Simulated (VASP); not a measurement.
**Ga$_{3}$BiO$_{4}$: geometry relaxation (part 4 of 4)**

Continued. System: Ga$_{3}$BiO$_{4}$ (P1, 8 atoms in the cell). Method: Kohn-Sham DFT of a periodic cell, PBE, VASP PAW PBE potentials, recommended, no spin polarisation (VASP 6.6.1); cutoff 520 eV, 7×7×7 k-mesh, Gaussian smearing of 0.15 eV. The structure was built on a prototype by a generator; it need not be a known phase.

Geometry of the input (Å; fractional positions):
```
-2.1748  2.0742  6.3630
2.1728  -2.2382  6.4180
2.1886  2.2520  -6.4187
Ga 0.2334  0.7487  0.4845
Ga 0.7310  0.2377  0.4787
Ga 0.9992  0.9980  0.0014
Bi 0.5024  0.4883  0.9961
O  0.0898  0.0831  0.5002
O  0.4290  0.9032  0.9986
O  0.5856  0.5781  0.4979
O  0.8936  0.3977  0.9802
```

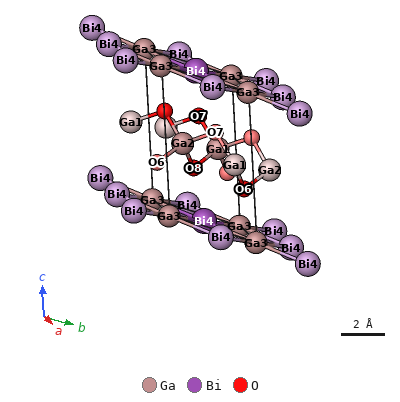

**Figure 1.** The geometry at step 13, counting from 0 (ball-and-stick view of the reduced cell, seen slightly off an axis; neighbours outside the cell are drawn fainter; atoms are numbered from 1 in the order of the input).

## Trajectory as extended XYZ (Å, eV, eV/Å), 26 frames, from step=0 to step=25
```
8
Lattice="-2.1748 2.0742 6.3630 2.1728 -2.2382 6.4180 2.1886 2.2520 -6.4187" Properties=species:S:1:pos:R:3:forces:R:3 step=0 energy=-42.18305
Ga    2.1796   -0.1005    3.1805   -0.4944   0.5074  -0.3531
Ga   -0.0257    2.0623    3.1043    0.9986   1.1465   0.9298
Ga   -0.0013   -0.1581   12.7537   -0.1087   0.0105  -0.0959
Bi    2.1486    2.1923   -0.0632    0.0538  -0.0490  -0.0647
O     1.0799    1.1267   -2.1053    0.4188  -0.1968  -0.6135
O     3.2150    1.1173    2.1163   -1.0920  -1.2614  -0.6113
O     1.0723    1.0419    4.2405    0.0565  -0.3265  -0.3561
O     1.0662    3.1708    1.9463    0.1675   0.1694   1.1650
8
Lattice="-2.1164 2.1021 6.3543 2.2264 -2.1958 6.4239 2.1318 2.2116 -6.3862" Properties=species:S:1:pos:R:3:forces:R:3 step=1 energy=-42.29091
Ga    2.1818   -0.0575    3.1814    0.0488  -0.2528   0.0538
Ga    0.0511    2.1289    3.1604   -0.7923  -0.6173  -0.4663
Ga    0.1052   -0.0875   12.7462   -0.1175   0.0514   0.0185
Bi    2.1501    2.1845   -0.0355    0.0563  -0.0533   0.0917
O     1.0811    1.1029   -2.1189   -0.1909   0.2224  -0.2410
O     3.1788    1.0664    2.1200    0.9451   0.6348   0.0211
O     1.1117    1.0469    4.2377   -0.2316  -0.1686   0.1759
O     1.0925    3.1815    2.0290    0.2821   0.1835   0.3462
8
Lattice="-2.1374 2.0920 6.3574 2.2071 -2.2110 6.4218 2.1523 2.2262 -6.3979" Properties=species:S:1:pos:R:3:forces:R:3 step=2 energy=-42.32803
Ga    2.1810   -0.0730    3.1811   -0.1243   0.0518  -0.1102
Ga    0.0235    2.1049    3.1403   -0.3292  -0.0845  -0.1266
Ga    0.0668   -0.1129   12.7489   -0.1183   0.0329  -0.0214
Bi    2.1495    2.1873   -0.0454    0.0543  -0.0492   0.0345
O     1.0806    1.1115   -2.1140    0.0582   0.0570  -0.4056
O     3.1918    1.0847    2.1186    0.3574   0.0631  -0.0195
O     1.0975    1.0451    4.2387   -0.1170  -0.2303  -0.0252
O     1.0831    3.1777    1.9992    0.2190   0.1592   0.6739
8
Lattice="-2.1565 2.0968 6.3636 2.1942 -2.2147 6.4167 2.1574 2.2157 -6.4038" Properties=species:S:1:pos:R:3:forces:R:3 step=3 energy=-42.36387
Ga    2.1612   -0.0747    3.1691    0.1177   0.1799   0.1412
Ga   -0.0007    2.1047    3.1401   -0.1247  -0.1348   0.0110
Ga    2.1865    2.1054    6.3448   -0.0972   0.0204  -0.0446
Bi    2.1415    2.1750   -0.0495    0.0272  -0.0422  -0.0084
O     1.0854    1.1078   -2.1383   -0.0143   0.1250  -0.1354
O     3.1875    1.0692    2.1067    0.2244   0.0304  -0.1429
O     1.0766    1.0285    4.2335   -0.1462  -0.0848   0.0430
O     1.0764    3.1782    2.0333    0.0130  -0.0939   0.1361
8
Lattice="-2.1613 2.0980 6.3652 2.1910 -2.2157 6.4154 2.1587 2.2131 -6.4053" Properties=species:S:1:pos:R:3:forces:R:3 step=4 energy=-42.36559
Ga    2.1562   -0.0751    3.1661    0.1902   0.2278   0.2161
Ga   -0.0067    2.1047    3.1400   -0.0718  -0.1457   0.0451
Ga    2.1783    2.1034    6.3432   -0.0860   0.0145  -0.0505
Bi    2.1395    2.1719   -0.0505    0.0193  -0.0421  -0.0236
O     1.0865    1.1069   -2.1444   -0.0338   0.1445  -0.0663
O     3.1865    1.0653    2.1037    0.1865   0.0214  -0.1778
O     1.0714    1.0243    4.2321   -0.1548  -0.0477   0.0653
O     1.0747    3.1783    2.0419   -0.0495  -0.1728  -0.0084
8
Lattice="-2.1820 2.1224 6.3980 2.1823 -2.2056 6.4265 2.1792 2.2028 -6.4264" Properties=species:S:1:pos:R:3:forces:R:3 step=5 energy=-42.38036
Ga    2.1604   -0.0541    3.1794   -0.0302   0.1662  -0.0259
Ga   -0.0213    2.1143    3.1585    0.0015   0.0704   0.0077
Ga    2.1630    2.1288    6.3630   -0.0595  -0.0030  -0.0126
Bi    2.1473    2.1758   -0.0503   -0.0012  -0.0267   0.0181
O     1.0947    1.1120   -2.1630    0.0862  -0.0075   0.0366
O     3.2031    1.0737    2.0965    0.0158  -0.0453  -0.0813
O     1.0552    1.0321    4.2490   -0.0493  -0.0708   0.0450
O     1.0747    3.1894    2.0695    0.0368  -0.0833   0.0125
8
Lattice="-2.1847 2.1256 6.4022 2.1812 -2.2043 6.4280 2.1819 2.2014 -6.4292" Properties=species:S:1:pos:R:3:forces:R:3 step=6 energy=-42.38067
Ga    2.1610   -0.0513    3.1811   -0.0555   0.1555  -0.0578
Ga   -0.0232    2.1155    3.1609    0.0105   0.0964   0.0051
Ga    2.1610    2.1321    6.3655   -0.0511  -0.0066  -0.0064
Bi    2.1483    2.1763   -0.0503   -0.0094  -0.0228   0.0279
O     1.0958    1.1126   -2.1655    0.1012  -0.0268   0.0486
O     3.2053    1.0748    2.0955   -0.0036  -0.0539  -0.0707
O     1.0531    1.0331    4.2512   -0.0357  -0.0724   0.0421
O     1.0746    3.1908    2.0730    0.0437  -0.0694   0.0111
8
Lattice="-2.1800 2.1331 6.3942 2.1836 -2.1958 6.4170 2.1789 2.1948 -6.4157" Properties=species:S:1:pos:R:3:forces:R:3 step=7 energy=-42.38411
Ga    2.1612   -0.0358    3.1766   -0.0366  -0.0434  -0.0394
Ga   -0.0219    2.1231    3.1596   -0.0150   0.0174  -0.0118
Ga    2.1612    2.1414    6.3590   -0.0376  -0.0052  -0.0009
Bi    2.1490    2.1757   -0.0451   -0.0113  -0.0200   0.0186
O     1.0999    1.1112   -2.1609   -0.0133   0.0350   0.0350
O     3.2096    1.0762    2.0896    0.0515   0.0204  -0.0328
O     1.0517    1.0338    4.2493   -0.0577  -0.0192   0.0370
O     1.0796    3.1900    2.0786    0.1200   0.0149  -0.0057
8
Lattice="-2.1792 2.1344 6.3929 2.1840 -2.1944 6.4151 2.1784 2.1936 -6.4135" Properties=species:S:1:pos:R:3:forces:R:3 step=8 energy=-42.38425
Ga    2.1613   -0.0331    3.1759   -0.0363  -0.0760  -0.0384
Ga   -0.0216    2.1243    3.1594   -0.0183   0.0049  -0.0156
Ga    2.1612    2.1430    6.3578   -0.0331  -0.0052   0.0012
Bi    2.1491    2.1756   -0.0442   -0.0115  -0.0174   0.0175
O     1.1006    1.1109   -2.1601   -0.0313   0.0441   0.0353
O     3.2103    1.0764    2.0886    0.0607   0.0312  -0.0287
O     1.0515    1.0339    4.2490   -0.0609  -0.0101   0.0390
O     1.0805    3.1898    2.0796    0.1307   0.0283  -0.0102
8
Lattice="-2.1808 2.1369 6.3851 2.1800 -2.1909 6.4033 2.1812 2.1913 -6.4036" Properties=species:S:1:pos:R:3:forces:R:3 step=9 energy=-42.38583
Ga    2.1569   -0.0305    3.1678    0.0254   0.0070   0.0263
Ga   -0.0239    2.1275    3.1551    0.0024   0.0310   0.0006
Ga    2.1550    2.1464    6.3478   -0.0241  -0.0058  -0.0046
Bi    2.1485    2.1746   -0.0427   -0.0102  -0.0127   0.0033
O     1.1020    1.1127   -2.1552   -0.0285   0.0223   0.0054
O     3.2130    1.0787    2.0807    0.0146   0.0009   0.0063
O     1.0449    1.0335    4.2455   -0.0172  -0.0095  -0.0067
O     1.0877    3.1908    2.0786    0.0376  -0.0331  -0.0306
8
Lattice="-2.1810 2.1373 6.3839 2.1794 -2.1904 6.4016 2.1816 2.1909 -6.4021" Properties=species:S:1:pos:R:3:forces:R:3 step=10 energy=-42.38588
Ga    2.1563   -0.0301    3.1666    0.0299   0.0185   0.0311
Ga   -0.0242    2.1279    3.1544    0.0050   0.0336   0.0039
Ga    2.1541    2.1469    6.3463   -0.0230  -0.0049  -0.0053
Bi    2.1484    2.1745   -0.0425   -0.0100  -0.0149   0.0041
O     1.1022    1.1129   -2.1545   -0.0278   0.0201   0.0036
O     3.2134    1.0791    2.0795    0.0101  -0.0022   0.0091
O     1.0439    1.0335    4.2450   -0.0118  -0.0096  -0.0122
O     1.0887    3.1909    2.0785    0.0275  -0.0406  -0.0344
8
Lattice="-2.1787 2.1408 6.3857 2.1817 -2.1884 6.4030 2.1804 2.1901 -6.4020" Properties=species:S:1:pos:R:3:forces:R:3 step=11 energy=-42.38647
Ga    2.1587   -0.0270    3.1689   -0.0038   0.0158  -0.0091
Ga   -0.0228    2.1328    3.1562    0.0004   0.0147  -0.0023
Ga    2.1551    2.1511    6.3493   -0.0166  -0.0063  -0.0026
Bi    2.1488    2.1750   -0.0401   -0.0134  -0.0071   0.0114
O     1.1008    1.1149   -2.1535   -0.0042  -0.0089  -0.0072
O     3.2173    1.0815    2.0808    0.0160   0.0082   0.0348
O     1.0437    1.0348    4.2473   -0.0078  -0.0007  -0.0328
O     1.0947    3.1917    2.0794    0.0293  -0.0158   0.0078
8
Lattice="-2.1781 2.1418 6.3862 2.1824 -2.1878 6.4035 2.1801 2.1898 -6.4020" Properties=species:S:1:pos:R:3:forces:R:3 step=12 energy=-42.38654
Ga    2.1594   -0.0261    3.1696   -0.0118   0.0139  -0.0194
Ga   -0.0224    2.1343    3.1567   -0.0006   0.0080  -0.0020
Ga    2.1554    2.1523    6.3501   -0.0117  -0.0054  -0.0014
Bi    2.1489    2.1751   -0.0394   -0.0122  -0.0011   0.0128
O     1.1003    1.1154   -2.1532    0.0022  -0.0166  -0.0103
O     3.2184    1.0822    2.0811    0.0166   0.0098   0.0412
O     1.0436    1.0351    4.2480   -0.0087   0.0022  -0.0394
O     1.0964    3.1920    2.0797    0.0261  -0.0108   0.0185
8
Lattice="-2.1715 2.1424 6.3847 2.1869 -2.1870 6.4053 2.1734 2.1888 -6.4001" Properties=species:S:1:pos:R:3:forces:R:3 step=13 energy=-42.38707
Ga    2.1610   -0.0243    3.1712   -0.0006  -0.0139  -0.0057
Ga   -0.0199    2.1365    3.1569    0.0062  -0.0161   0.0056
Ga    2.1575    2.1523    6.3521   -0.0052  -0.0005  -0.0048
Bi    2.1466    2.1739   -0.0362   -0.0075   0.0089   0.0006
O     1.0971    1.1156   -2.1521   -0.0153  -0.0077  -0.0051
O     3.2209    1.0828    2.0855    0.0190   0.0105   0.0159
O     1.0447    1.0346    4.2474   -0.0195   0.0138  -0.0194
O     1.1018    3.1897    2.0810    0.0229   0.0051   0.0129
8
Lattice="-2.1699 2.1425 6.3844 2.1880 -2.1868 6.4058 2.1717 2.1886 -6.3996" Properties=species:S:1:pos:R:3:forces:R:3 step=14 energy=-42.38716
Ga    2.1613   -0.0238    3.1716    0.0026  -0.0185  -0.0054
Ga   -0.0193    2.1371    3.1570    0.0085  -0.0198   0.0077
Ga    2.1580    2.1523    6.3525   -0.0079  -0.0016  -0.0064
Bi    2.1460    2.1735   -0.0354   -0.0123   0.0071   0.0051
O     1.0963    1.1156   -2.1519   -0.0175  -0.0049  -0.0039
O     3.2215    1.0829    2.0866    0.0223   0.0111   0.0088
O     1.0449    1.0344    4.2473   -0.0210   0.0169  -0.0168
O     1.1032    3.1892    2.0814    0.0254   0.0096   0.0108
8
Lattice="-2.1667 2.1428 6.3837 2.1903 -2.1864 6.4067 2.1684 2.1881 -6.3986" Properties=species:S:1:pos:R:3:forces:R:3 step=15 energy=-42.38729
Ga    2.1621   -0.0229    3.1723    0.0068  -0.0314  -0.0035
Ga   -0.0181    2.1382    3.1571    0.0118  -0.0290   0.0150
Ga    2.1590    2.1523    6.3535   -0.0086  -0.0015  -0.0081
Bi    2.1449    2.1729   -0.0338   -0.0124   0.0118  -0.0013
O     1.0947    1.1157   -2.1514   -0.0258   0.0001   0.0011
O     3.2227    1.0832    2.0888    0.0264   0.0115  -0.0037
O     1.0455    1.0341    4.2471   -0.0285   0.0236  -0.0085
O     1.1059    3.1881    2.0820    0.0303   0.0150   0.0091
8
Lattice="-2.1602 2.1434 6.3823 2.1948 -2.1856 6.4086 2.1618 2.1872 -6.3967" Properties=species:S:1:pos:R:3:forces:R:3 step=16 energy=-42.38732
Ga    2.1637   -0.0211    3.1739    0.0178  -0.0607   0.0015
Ga   -0.0156    2.1404    3.1574    0.0186  -0.0552   0.0261
Ga    2.1611    2.1522    6.3554    0.0006   0.0034  -0.0087
Bi    2.1426    2.1717   -0.0306   -0.0098   0.0191  -0.0137
O     1.0914    1.1159   -2.1504   -0.0438   0.0086   0.0077
O     3.2252    1.0837    2.0931    0.0290   0.0126  -0.0308
O     1.0465    1.0336    4.2466   -0.0396   0.0376   0.0108
O     1.1112    3.1859    2.0833    0.0272   0.0347   0.0072
8
Lattice="-2.1646 2.1430 6.3832 2.1917 -2.1861 6.4073 2.1662 2.1878 -6.3980" Properties=species:S:1:pos:R:3:forces:R:3 step=17 energy=-42.38734
Ga    2.1626   -0.0223    3.1729    0.0131  -0.0315  -0.0051
Ga   -0.0173    2.1389    3.1572    0.0172  -0.0241   0.0149
Ga    2.1597    2.1522    6.3541   -0.0185  -0.0061  -0.0122
Bi    2.1442    2.1725   -0.0327   -0.0267  -0.0051   0.0111
O     1.0936    1.1158   -2.1511   -0.0284   0.0036   0.0023
O     3.2235    1.0834    2.0902    0.0354   0.0131  -0.0136
O     1.0458    1.0339    4.2469   -0.0290   0.0283  -0.0050
O     1.1076    3.1874    2.0824    0.0369   0.0218   0.0075
8
Lattice="-2.1624 2.1432 6.3827 2.1932 -2.1859 6.4079 2.1640 2.1875 -6.3974" Properties=species:S:1:pos:R:3:forces:R:3 step=18 energy=-42.38735
Ga    2.1632   -0.0217    3.1734    0.0143  -0.0511  -0.0001
Ga   -0.0165    2.1396    3.1573    0.0184  -0.0435   0.0224
Ga    2.1604    2.1522    6.3548   -0.0021   0.0016  -0.0093
Bi    2.1434    2.1721   -0.0317   -0.0131   0.0128  -0.0054
O     1.0925    1.1159   -2.1507   -0.0374   0.0060   0.0042
O     3.2243    1.0835    2.0917    0.0274   0.0126  -0.0230
O     1.0461    1.0338    4.2467   -0.0342   0.0341   0.0030
O     1.1094    3.1866    2.0829    0.0268   0.0276   0.0082
8
Lattice="-2.1588 2.1436 6.3835 2.1965 -2.1867 6.4112 2.1601 2.1880 -6.3983" Properties=species:S:1:pos:R:3:forces:R:3 step=19 energy=-42.38762
Ga    2.1648   -0.0220    3.1753    0.0170  -0.0342   0.0050
Ga   -0.0147    2.1404    3.1585    0.0141  -0.0350   0.0140
Ga    2.1617    2.1519    6.3574   -0.0002   0.0028  -0.0094
Bi    2.1419    2.1719   -0.0300   -0.0138   0.0181  -0.0072
O     1.0899    1.1165   -2.1508   -0.0315   0.0010   0.0048
O     3.2269    1.0840    2.0945    0.0207   0.0021  -0.0265
O     1.0461    1.0337    4.2475   -0.0216   0.0223   0.0106
O     1.1134    3.1861    2.0841    0.0153   0.0229   0.0086
8
Lattice="-2.1576 2.1437 6.3838 2.1976 -2.1869 6.4123 2.1588 2.1881 -6.3986" Properties=species:S:1:pos:R:3:forces:R:3 step=20 energy=-42.38769
Ga    2.1653   -0.0221    3.1759    0.0192  -0.0308   0.0076
Ga   -0.0142    2.1407    3.1590    0.0131  -0.0316   0.0120
Ga    2.1622    2.1518    6.3583    0.0010   0.0021  -0.0108
Bi    2.1414    2.1718   -0.0294   -0.0151   0.0193  -0.0061
O     1.0890    1.1167   -2.1508   -0.0300   0.0008   0.0048
O     3.2278    1.0841    2.0954    0.0182  -0.0005  -0.0284
O     1.0461    1.0337    4.2478   -0.0189   0.0196   0.0123
O     1.1148    3.1860    2.0845    0.0125   0.0211   0.0086
8
Lattice="-2.1553 2.1439 6.3843 2.1998 -2.1874 6.4144 2.1562 2.1884 -6.3992" Properties=species:S:1:pos:R:3:forces:R:3 step=21 energy=-42.38781
Ga    2.1664   -0.0222    3.1771    0.0200  -0.0216   0.0109
Ga   -0.0130    2.1412    3.1598    0.0111  -0.0260   0.0067
Ga    2.1630    2.1515    6.3601    0.0059   0.0036  -0.0101
Bi    2.1404    2.1716   -0.0282   -0.0132   0.0235  -0.0077
O     1.0872    1.1172   -2.1508   -0.0263  -0.0016   0.0046
O     3.2295    1.0844    2.0973    0.0133  -0.0079  -0.0315
O     1.0461    1.0337    4.2483   -0.0099   0.0118   0.0178
O     1.1175    3.1856    2.0854   -0.0009   0.0183   0.0093
8
Lattice="-2.1505 2.1443 6.3853 2.2042 -2.1885 6.4188 2.1509 2.1890 -6.4005" Properties=species:S:1:pos:R:3:forces:R:3 step=22 energy=-42.38792
Ga    2.1685   -0.0226    3.1797    0.0262  -0.0045   0.0160
Ga   -0.0107    2.1423    3.1616    0.0109  -0.0145   0.0031
Ga    2.1648    2.1511    6.3636    0.0072   0.0064  -0.0111
Bi    2.1384    2.1713   -0.0260   -0.0126   0.0324  -0.0091
O     1.0837    1.1180   -2.1509   -0.0202  -0.0061   0.0033
O     3.2330    1.0850    2.1011    0.0012  -0.0222  -0.0381
O     1.0461    1.0337    4.2494    0.0083  -0.0012   0.0254
O     1.1228    3.1849    2.0871   -0.0210   0.0097   0.0104
8
Lattice="-2.1528 2.1441 6.3848 2.2021 -2.1880 6.4167 2.1534 2.1887 -6.3999" Properties=species:S:1:pos:R:3:forces:R:3 step=23 energy=-42.38789
Ga    2.1675   -0.0224    3.1785    0.0343  -0.0155   0.0043
Ga   -0.0118    2.1418    3.1607    0.0196  -0.0089   0.0160
Ga    2.1640    2.1513    6.3619   -0.0114  -0.0030  -0.0189
Bi    2.1393    2.1715   -0.0270   -0.0299   0.0136   0.0052
O     1.0854    1.1176   -2.1508   -0.0252   0.0008   0.0053
O     3.2314    1.0847    2.0993    0.0162  -0.0127  -0.0385
O     1.0461    1.0337    4.2489   -0.0054   0.0093   0.0198
O     1.1203    3.1852    2.0863    0.0019   0.0163   0.0067
8
Lattice="-2.1513 2.1443 6.3851 2.2034 -2.1883 6.4180 2.1518 2.1889 -6.4003" Properties=species:S:1:pos:R:3:forces:R:3 step=24 energy=-42.38791
Ga    2.1681   -0.0225    3.1792    0.0253  -0.0087   0.0155
Ga   -0.0111    2.1421    3.1613    0.0105  -0.0170   0.0034
Ga    2.1645    2.1512    6.3630    0.0069   0.0050  -0.0116
Bi    2.1387    2.1714   -0.0264   -0.0133   0.0305  -0.0078
O     1.0843    1.1179   -2.1509   -0.0223  -0.0045   0.0042
O     3.2324    1.0849    2.1004    0.0052  -0.0192  -0.0376
O     1.0461    1.0337    4.2492    0.0031   0.0019   0.0240
O     1.1219    3.1850    2.0868   -0.0153   0.0120   0.0099
8
Lattice="-2.1494 2.1437 6.3844 2.2064 -2.1904 6.4199 2.1498 2.1908 -6.4005" Properties=species:S:1:pos:R:3:forces:R:3 step=25 energy=-42.38814
Ga    2.1706   -0.0235    3.1807    0.0209   0.0008  -0.0011
Ga   -0.0096    2.1418    3.1613    0.0056  -0.0099  -0.0022
Ga    2.1671    2.1506    6.3635    0.0033   0.0044  -0.0056
Bi    2.1385    2.1727   -0.0260   -0.0163   0.0185   0.0013
O     1.0827    1.1187   -2.1507   -0.0149  -0.0079   0.0001
O     3.2346    1.0844    2.1007    0.0090  -0.0183  -0.0208
O     1.0474    1.0332    4.2502    0.0029   0.0026   0.0139
O     1.1234    3.1857    2.0870   -0.0105   0.0097   0.0144
```

## Summary

```tsv
quantity	value
outcome	converged
space group (tolerance 0.01 Å)	P1 (1)
electrons treated	78
free energy	−42.3881 eV
gap on the k-point mesh	none (metallic)
pressure	−0.03 GPa
final volume	120.88 Å³
largest force (length of the vector) at the end	0.029 eV/Å
final cell	a = 7.069 Å, b = 7.133 Å, c = 7.098 Å, α = 144.35°, β = 144.37°, γ = 51.27°
hardware	8 threads of AMD EPYC (Zen 5), 450 GiB of memory available, shared host
wall time	24 min (CPU time 3.2 h)
peak memory	0.67 GiB
```

Spin–orbit coupling is left out, which matters for Bi.

The run was launched with:

```sh
cat potpaw_PBE.64/Ga_d/POTCAR potpaw_PBE.64/Bi_d/POTCAR potpaw_PBE.64/O/POTCAR > POTCAR
mpirun -np 8 vasp_std > vasp.out
```

Follow-up:

There is a warning in the output of the VASP run above:

```
You have a (more or less) 'small supercell' and for smaller cells
it is recommended to use the reciprocal-space projection scheme!
The real-space optimization is not efficient for small cells and it
is also less accurate ...
Therefore, set LREAL=.FALSE. in the INCAR file.
```

LREAL = Auto evaluates the projectors on a real-space grid. That approximation is meant to save time in large cells, and LREAL = .FALSE. avoids its error.

The run was repeated with this line in the INCAR, all else as before:

```
LREAL = .FALSE.
```

The warning no longer appears.

|  | first run | second run |
| --- | --- | --- |
| energy per atom, σ → 0 (eV) | -5.2972 | -5.2972 |
| relaxed volume per atom (Å³) | 15.11 | 15.10 |
| relaxed length of the first cell vector (Å) | 7.069 | 7.077 |
| relaxed length of the second cell vector (Å) | 7.133 | 7.121 |
| relaxed length of the third cell vector (Å) | 7.098 | 7.109 |

Here the values hardly move, which could only be known by checking.

Both runs used VASP 6.6.1, the later one in a build with local bug fixes. The second took 90 min on one core of an Intel Xeon 6975P-C, on a shared host.
